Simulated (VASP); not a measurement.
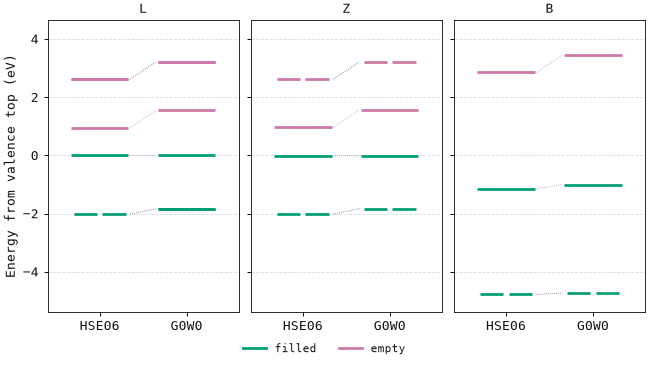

Levels at L, Z and B in HSE06 and in G0W0, each set counted from its own valence top. In reduced coordinates of the cell that was run, L is (0.5, 0, 0), Z is (0.5, 0.5, 0.5) and B is (0.75, 0.5, 0.25).

System: PbS, space group R3m (No. 160), 2 atoms in the primitive cell; a = 4.225 Å, c = 10.356 Å (hexagonal axes). Starting point: HSE06, VASP PAW PBE potentials, release 64 (Pb_d_GW, S_GW), no spin polarisation, no spin-orbit coupling, 4×4×4 k mesh, 450 eV cutoff, Gaussian smearing of 0.01 eV (VASP). Many-body step: G0W0 with GW iterations 1, cutoff of the response function 100 eV, frequency points 50 and empty bands 121.

Question: By how much does the gap open?

Answer: Over the k points that were corrected, the smallest gap goes from 0.94 eV in HSE06 (direct at L) to 1.55 eV in G0W0 (direct at L), a change of +0.61 eV (+65 %).

Question: What are the quasiparticle weights at the band edges?

Answer: The quasiparticle weight (renormalisation factor) lies between 0.81 and 0.85 for the top filled and first empty levels.

Question: Is the correction a rigid shift of the empty levels?

Answer: Counted from the valence top, the lowest empty level moves by +0.61 eV at L, +0.60 eV at Z and +0.59 eV at B; over the 13 points that were corrected the shifts run from +0.49 to +0.71 eV: a spread of 0.22 eV on a mean of 0.63 eV, so one scissor shift describes this level only roughly. The top filled level also moves against the valence top, by +0.25 eV at Γ.

```csv
k point,HSE06 direct gap (eV),G0W0 direct gap (eV)
L,0.94,1.55
Z,0.98,1.58
B,3.99,4.45
```

The k mesh is coarse (spacing up to 0.46 Å⁻¹), so the values aren't converged, least of all with exact exchange. Bands, screening cutoff and mesh are small and nothing is extrapolated, so the quasiparticle values aren't converged. The PAW data sets were made with another functional. Spin-orbit coupling is left out, which matters for Pb. The usual form of PbS is rocksalt. The cell was derived from a database entry in an earlier step, so it needn't be the measured one.

Cost: the VASP run behind this (2 atoms in its input) took 2.5 h of wall time on one MPI rank of Intel Xeon Platinum 8375C (Ice Lake). Launch command: `mpirun -np 1 vasp_std > vasp.out`. The host was shared with other jobs.

A closer look at the VASP input:

The output of the VASP run above holds a warning:

```
Automatic setting of frequency mesh for GW failed. Frequency mesh
properly not suitable for determining QP energies. Consider
increasing number of kpoints.
```

The frequency grid, with NOMEGA = 50 and OMEGAMAX left to VASP, is too coarse for a Kohn–Sham gap of 0.94 eV. The warning speaks of k-points, but it appears when OMEGAMAX/NOMEGA is more than about half the Kohn–Sham gap, and a denser frequency grid ends it on the same k mesh.

The run was repeated with these lines in the INCAR, and nothing else changed:

```
NOMEGA = 96
OMEGAMAX = 30
```

The warning no longer appears. A third run, with NOMEGA = 192, tests whether that is enough.

|  | first run | second run | third run |
| --- | --- | --- | --- |
| quasiparticle gap (eV) | 1.55 | 0.96 | 0.94 |

The coarse grid made the gap 0.59 eV wider than the second run's. Refining further moves it by only 0.02 eV, so about 0.94 eV is the value to keep from these settings. The k mesh, the bands and the response cutoff are unchanged, so this says nothing about their convergence.

All runs used VASP 6.6.1, the later ones in a build with local bug fixes that don't change this comparison. The second took 109 min on one core of an Intel Xeon 6975P-C, on a shared host.
